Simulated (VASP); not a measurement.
# Workfunction calculation of AlP (part 2 of 2)

Continued. System: AlP (slab, 16 atoms in the cell). Method: Kohn-Sham DFT of a periodic cell, PBEsol, VASP PAW PBE potentials, recommended, no spin polarisation (VASP 6.6.1); cutoff 520 eV, 4×6×1 k-mesh, Gaussian smearing of 0.05 eV. The structure derives from an entry of the Crystallography Open Database.

Geometry of the input (Å; fractional positions):
```
5.4510  0.0000  0.0000
0.0000  3.8544  0.0000
0.0000  0.0000  18.4905
Al 0.5000  0.5000  0.1352
Al 0.0000  0.0000  0.2394
Al 0.5000  0.5000  0.3437
Al 0.0000  0.0000  0.4479
Al 0.5000  0.5000  0.5521
Al 0.0000  0.0000  0.6563
Al 0.5000  0.5000  0.7606
Al 0.0000  0.0000  0.8648
P  0.7500  0.0000  0.1352
P  0.2500  0.5000  0.2394
P  0.7500  0.0000  0.3437
P  0.2500  0.5000  0.4479
P  0.7500  0.0000  0.5521
P  0.2500  0.5000  0.6563
P  0.7500  0.0000  0.7606
P  0.2500  0.5000  0.8648
```

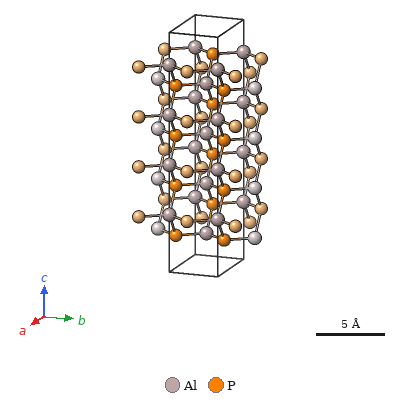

The structure as given in the input (ball-and-stick view of the cell of the calculation, seen slightly off an axis; neighbours outside the cell are drawn fainter). An atom can appear more than once, as a periodic image.

Parts of OUTCAR, continued
```
 k-point     1 :       0.0000    0.0000    0.0000
  band No.  band energies     occupation
      1      -8.4827      2.00000
      2      -8.1613      2.00000
      3      -7.6883      2.00000
      4      -7.0735      2.00000
      5      -6.5045      2.00000
      6      -6.2350      2.00000
      7      -6.0197      2.00000
      8      -6.0155      2.00000
      9      -2.3080      2.00000
     10      -2.0963      2.00000
     11      -1.8175      2.00000
     12      -1.4593      2.00000
     13      -0.7442      2.00000
     14      -0.3742      2.00000
     15      -0.3103      2.00000
     16       0.2698      2.00000
     17       0.4214      2.00000
     18       0.4882      2.00000
     19       0.9229      2.00000
     20       1.0912      2.00000
     21       1.1894      2.00000
     22       1.4761      2.00000
     23       1.5683      2.00000
     24       1.9728      2.00000
     25       2.0546      2.00000
     26       2.2728      2.00000
     27       2.5100      2.00000
     28       2.8082      2.00000
     29       2.9771      2.00000
     30       3.0001      2.00000
     31       3.0753      2.00000
     32       3.0759      2.00000
     33       4.3883      0.00000
     34       4.5176      0.00000
     35       4.8985      0.00000
     36       5.2279      0.00000
     37       5.7999      0.00000
     38       6.0059      0.00000
     39       6.4402      0.00000
     40       6.8268      0.00000
     41       7.0152      0.00000

 k-point     2 :       0.2500    0.0000    0.0000
  band No.  band energies     occupation
      1      -8.2547      2.00000
      2      -7.9505      2.00000
      3      -7.5167      2.00000
      4      -6.9930      2.00000
      5      -6.7178      2.00000
      6      -6.6577      2.00000
      7      -6.3017      2.00000
      8      -6.2731      2.00000
      9      -2.1682      2.00000
     10      -2.1036      2.00000
     11      -1.6698      2.00000
     12      -1.6617      2.00000
     13      -1.3673      2.00000
     14      -0.5350      2.00000
     15       0.4306      2.00000
     16       0.4997      2.00000
     17       0.5390      2.00000
     18       0.9789      2.00000
     19       1.1323      2.00000
     20       1.3789      2.00000
     21       1.3904      2.00000
     22       1.4607      2.00000
     23       1.7161      2.00000
     24       2.0251      2.00000
     25       2.1220      2.00000
     26       2.3271      2.00000
     27       2.4359      2.00000
     28       2.4958      2.00000
     29       2.6896      2.00000
     30       2.6996      2.00000
     31       2.9098      2.00000
     32       3.0368      2.00000
     33       4.5295      0.00000
     34       4.5942      0.00000
     35       5.2126      0.00000
     36       5.6043      0.00000
     37       6.1034      0.00000
     38       6.2571      0.00000
     39       6.3510      0.00000
     40       6.4694      0.00000
     41       6.6259      0.00000

 k-point     3 :       0.5000    0.0000    0.0000
  band No.  band energies     occupation
      1      -7.6220      2.00000
      2      -7.6220      2.00000
      3      -7.3656      2.00000
      4      -7.3656      2.00000
      5      -7.0664      2.00000
      6      -7.0664      2.00000
      7      -6.4778      2.00000
      8      -6.4778      2.00000
      9      -2.3695      2.00000
     10      -2.3695      2.00000
     11      -1.6168      2.00000
     12      -1.6168      2.00000
     13      -0.7117      2.00000
     14      -0.7117      2.00000
     15       0.0123      2.00000
     16       0.0123      2.00000
     17       1.6347      2.00000
     18       1.6347      2.00000
     19       1.7099      2.00000
     20       1.7099      2.00000
     21       1.7661      2.00000
     22       1.7661      2.00000
     23       1.8932      2.00000
     24       1.8932      2.00000
     25       2.0228      2.00000
     26       2.0228      2.00000
     27       2.0843      2.00000
     28       2.0843      2.00000
     29       2.4918      2.00000
     30       2.4918      2.00000
     31       2.9233      2.00000
     32       2.9233      2.00000
     33       4.4130      0.00000
     34       4.4130      0.00000
     35       5.9819      0.00000
     36       5.9820      0.00000
     37       6.1914      0.00000
     38       6.1935      0.00000
     39       6.4600      0.00000
     40       6.4739      0.00000
     41       6.6216      0.00000

 k-point     4 :       0.0000    0.1667    0.0000
  band No.  band energies     occupation
      1      -8.2777      2.00000
      2      -7.9612      2.00000
      3      -7.4983      2.00000
      4      -6.9032      2.00000
      5      -6.3763      2.00000
      6      -6.1962      2.00000
      7      -5.9427      2.00000
      8      -5.9331      2.00000
      9      -2.1688      2.00000
     10      -2.0042      2.00000
     11      -1.7995      2.00000
     12      -1.5063      2.00000
     13      -0.8404      2.00000
     14      -0.2104      2.00000
     15      -0.1604      2.00000
     16       0.0357      2.00000
     17       0.2113      2.00000
     18       0.3207      2.00000
     19       0.5101      2.00000
     20       0.6273      2.00000
     21       0.7615      2.00000
     22       1.1673      2.00000
     23       1.2428      2.00000
     24       1.2761      2.00000
     25       1.6811      2.00000
     26       1.6839      2.00000
     27       1.7667      2.00000
     28       2.0167      2.00000
     29       2.1979      2.00000
     30       2.3282      2.00000
     31       2.8596      2.00000
     32       3.0261      2.00000
     33       4.5724      0.00000
     34       4.6549      0.00000
     35       5.7581      0.00000
     36       6.3798      0.00000
     37       6.4824      0.00000
     38       6.4869      0.00000
     39       6.8041      0.00000
     40       6.9044      0.00000
     41       7.1564      0.00000

 k-point     5 :       0.2500    0.1667    0.0000
  band No.  band energies     occupation
      1      -8.0588      2.00000
      2      -7.7597      2.00000
      3      -7.3363      2.00000
      4      -6.8339      2.00000
      5      -6.6255      2.00000
      6      -6.5434      2.00000
      7      -6.1614      2.00000
      8      -6.1398      2.00000
      9      -2.0504      2.00000
     10      -1.9822      2.00000
     11      -1.7157      2.00000
     12      -1.6315      2.00000
     13      -1.3504      2.00000
     14      -0.5482      2.00000
     15       0.1176      2.00000
     16       0.1433      2.00000
     17       0.2462      2.00000
     18       0.5176      2.00000
     19       0.6181      2.00000
     20       0.7100      2.00000
     21       1.0845      2.00000
     22       1.1509      2.00000
     23       1.3355      2.00000
     24       1.4179      2.00000
     25       1.5422      2.00000
     26       1.6281      2.00000
     27       1.8311      2.00000
     28       1.8892      2.00000
     29       2.3311      2.00000
     30       2.4973      2.00000
     31       2.9710      2.00000
     32       3.1113      2.00000
     33       4.5293      0.00000
     34       4.5482      0.00000
     35       6.0845      0.00000
     36       6.3787      0.00000
     37       6.4400      0.00000
     38       6.7327      0.00000
     39       7.0628      0.00000
     40       7.1306      0.00000
     41       7.2266      0.00000

 [... the levels of 6 k-points are left out ...]

 k-point    12 :       0.5000    0.5000    0.0000
  band No.  band energies     occupation
      1      -6.8222      2.00000
      2      -6.8222      2.00000
      3      -6.5837      2.00000
      4      -6.5837      2.00000
      5      -6.3138      2.00000
      6      -6.3138      2.00000
      7      -5.6482      2.00000
      8      -5.6482      2.00000
      9      -2.5394      2.00000
     10      -2.5394      2.00000
     11      -2.2765      2.00000
     12      -2.2765      2.00000
     13      -2.0111      2.00000
     14      -2.0111      2.00000
     15      -1.7519      2.00000
     16      -1.7519      2.00000
     17      -0.1861      2.00000
     18      -0.1861      2.00000
     19       0.0945      2.00000
     20       0.0945      2.00000
     21       0.5908      2.00000
     22       0.5908      2.00000
     23       0.9190      2.00000
     24       0.9190      2.00000
     25       1.4354      2.00000
     26       1.4354      2.00000
     27       1.6796      2.00000
     28       1.6796      2.00000
     29       2.0747      2.00000
     30       2.0747      2.00000
     31       3.0233      2.00000
     32       3.0233      2.00000
     33       4.2767      0.00000
     34       4.2767      0.00000
     35       6.3650      0.00000
     36       6.3650      0.00000
     37       6.9366      0.00000
     38       6.9381      0.00000
     39       7.1811      0.00000
     40       7.1982      0.00000
     41       7.4735      0.00000

------------------------ aborting loop because EDIFF is reached ----------------------------------------

  FORCE on cell =-STRESS in cart. coord.  units (eV):
  Direction    XX          YY          ZZ          XY          YZ          ZX
  --------------------------------------------------------------------------------------
  -------------------------------------------------------------------------------------
  Total       -2.3529795     -1.3975773      0.1779370      0.0000000      0.0000000      0.0000000
  in kB       -9.7038001     -5.7636759      0.7338206      0.0000000      0.0000000      0.0000000
  external PRESSURE =      -4.9112184 kB  Pullay stress =       0.0000000 kB

 VOLUME and BASIS-vectors are now :
 -----------------------------------------------------------------------------
  energy-cutoff  :      520.00
  volume of cell :      388.50
      direct lattice vectors                 reciprocal lattice vectors
     5.451000000  0.000000000  0.000000000     0.183452578  0.000000000  0.000000000
     0.000000000  3.854439064  0.000000000     0.000000000  0.259441123  0.000000000
     0.000000000  0.000000000 18.490536726     0.000000000  0.000000000  0.054081718

 POSITION                                       TOTAL-FORCE (eV/Angst)
 -----------------------------------------------------------------------------------
      2.72550      1.92722      2.50000         1.313663      0.000000      1.340114
      0.00000      0.00000      4.42722        -0.371706      0.000000      0.024456
      2.72550      1.92722      6.35444         0.250466      0.000000      0.093009
      0.00000      0.00000      8.28166        -0.040675      0.000000     -0.023039
      2.72550      1.92722     10.20888        -0.040675      0.000000      0.023039
      0.00000      0.00000     12.13610         0.250466      0.000000     -0.093009
      2.72550      1.92722     14.06332        -0.371706      0.000000     -0.024456
      0.00000      0.00000     15.99054         1.313663      0.000000     -1.340114
      4.08825      0.00000      2.50000        -0.576412      0.000000     -1.230181
      1.36275      1.92722      4.42722        -0.537353      0.000000     -0.533424
      4.08825      0.00000      6.35444        -0.001445      0.000000      0.128284
      1.36275      1.92722      8.28166        -0.036538      0.000000     -0.101876
      4.08825      0.00000     10.20888        -0.036538      0.000000      0.101876
      1.36275      1.92722     12.13610        -0.001445      0.000000     -0.128284
      4.08825      0.00000     14.06332        -0.537353      0.000000      0.533424
      1.36275      1.92722     15.99054        -0.576412      0.000000      1.230181
 -----------------------------------------------------------------------------------
    total drift:                                0.000662     -0.000000     -0.000000

  FREE ENERGIE OF THE ION-ELECTRON SYSTEM (eV)
  ---------------------------------------------------
  free  energy   TOTEN  =       -84.0324190655 eV

  energy  without entropy=      -84.0324190655  energy(sigma->0) =      -84.03241907
```

CONTCAR
```
AlP
   1.00000000000000
     5.4509999999999996    0.0000000000000000    0.0000000000000000
     0.0000000000000000    3.8544390640000001    0.0000000000000000
     0.0000000000000000    0.0000000000000000   18.4905367259000002
  Al              P
     8     8
Direct
     0.5000000000000000    0.5000000000000000    0.1352042959999977
     0.0000000000000000    0.0000000000000000    0.2394316399999994
     0.5000000000000000    0.5000000000000000    0.3436589841000028
     0.0000000000000000    0.0000000000000000    0.4478863280000027
     0.5000000000000000    0.5000000000000000    0.5521136719999973
     0.0000000000000000    0.0000000000000000    0.6563410158999972
     0.5000000000000000    0.5000000000000000    0.7605683600000006
     0.0000000000000000    0.0000000000000000    0.8647957040000023
     0.7500000000000000    0.0000000000000000    0.1352042959999977
     0.2500000000000000    0.5000000000000000    0.2394316399999994
     0.7500000000000000    0.0000000000000000    0.3436589841000028
     0.2500000000000000    0.5000000000000000    0.4478863280000027
     0.7500000000000000    0.0000000000000000    0.5521136719999973
     0.2500000000000000    0.5000000000000000    0.6563410158999972
     0.7500000000000000    0.0000000000000000    0.7605683600000006
     0.2500000000000000    0.5000000000000000    0.8647957040000023

  0.00000000E+00  0.00000000E+00  0.00000000E+00
  0.00000000E+00  0.00000000E+00  0.00000000E+00
  0.00000000E+00  0.00000000E+00  0.00000000E+00
  0.00000000E+00  0.00000000E+00  0.00000000E+00
  0.00000000E+00  0.00000000E+00  0.00000000E+00
  0.00000000E+00  0.00000000E+00  0.00000000E+00
  0.00000000E+00  0.00000000E+00  0.00000000E+00
  0.00000000E+00  0.00000000E+00  0.00000000E+00
  0.00000000E+00  0.00000000E+00  0.00000000E+00
  0.00000000E+00  0.00000000E+00  0.00000000E+00
  0.00000000E+00  0.00000000E+00  0.00000000E+00
  0.00000000E+00  0.00000000E+00  0.00000000E+00
  0.00000000E+00  0.00000000E+00  0.00000000E+00
  0.00000000E+00  0.00000000E+00  0.00000000E+00
  0.00000000E+00  0.00000000E+00  0.00000000E+00
  0.00000000E+00  0.00000000E+00  0.00000000E+00
```

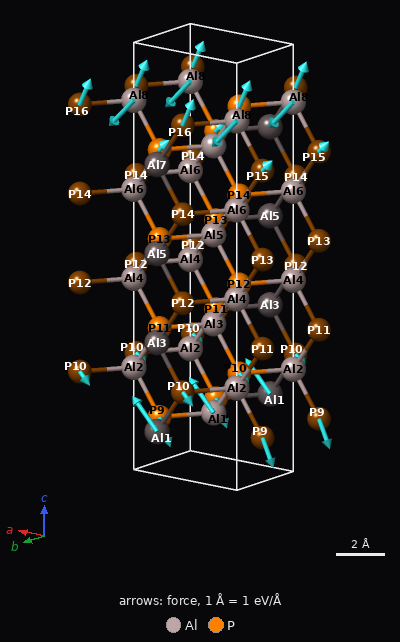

Forces on the atoms as teal arrows (ball-and-stick view of the cell of the calculation, seen at an oblique angle; neighbours outside the cell are drawn fainter; atoms are numbered from 1 in the order of the input); the smallest are left out. The largest act on Al1, Al8 (1.88 eV/Å); P9, P16 (1.36 eV/Å); P10, P15 (0.76 eV/Å). The geometry is not a stationary point of this energy.

Results in brief

- outcome: converged
- electrons treated: 64
- free energy: −84.0324 eV
- gap on the k-point mesh: 1.05 eV
- largest force (length of the vector): 1.877 eV/Å
- hardware: 8 threads of Intel Xeon (Sapphire Rapids), 256 GiB of memory available, shared host
- wall time: 73 s (CPU time 9.6 min)
- peak memory: 0.49 GiB

A second look at the settings:

The output of the VASP run above holds a warning:

```
The minimum charge density times volume of the cell along the axis
of the dipole correction is larger 1E-1, which could mean that your
workfunction is not accurate as there is no field free region in
your cell. Please consider either increasing the size of your cell
along the dipole correction (vacuum dimension) or perhaps
increasing the precision of your calculation.
```

The vacuum is too thin. The density hasn't died away where the dipole correction puts its step in the potential, so the correction isn't reliable.

The run was repeated with 8 Å more vacuum around the slab, and nothing else changed.

The warning no longer appears.

|  | first run | second run |
| --- | --- | --- |
| gap on the k mesh (eV) | 1.05 | 1.04 |
| energy per atom, σ → 0 (eV) | -5.2520 | -5.2478 |
| largest force on an atom (eV/Å) | 1.877 | 1.969 |

With the change the largest force rises by 0.092 eV/Å and the energy per atom rises by 0.0042 eV. As far as this setting goes, the second run's values are the better ones. The other settings are as before, and weren't tested. A separate warning, that VASP found no points to average the vacuum level over, does appear in the second run's output, so the level should be checked against the potential.

Both runs used VASP 6.6.1, the later one in a build with local bug fixes that don't change this comparison. The second took 10 min on one core of an Intel Xeon Platinum 8375C, on a shared host.

Launch command:

```sh
cat potpaw_PBE.64/Al/POTCAR potpaw_PBE.64/P/POTCAR > POTCAR
mpirun -np 8 vasp_std > vasp.out
```
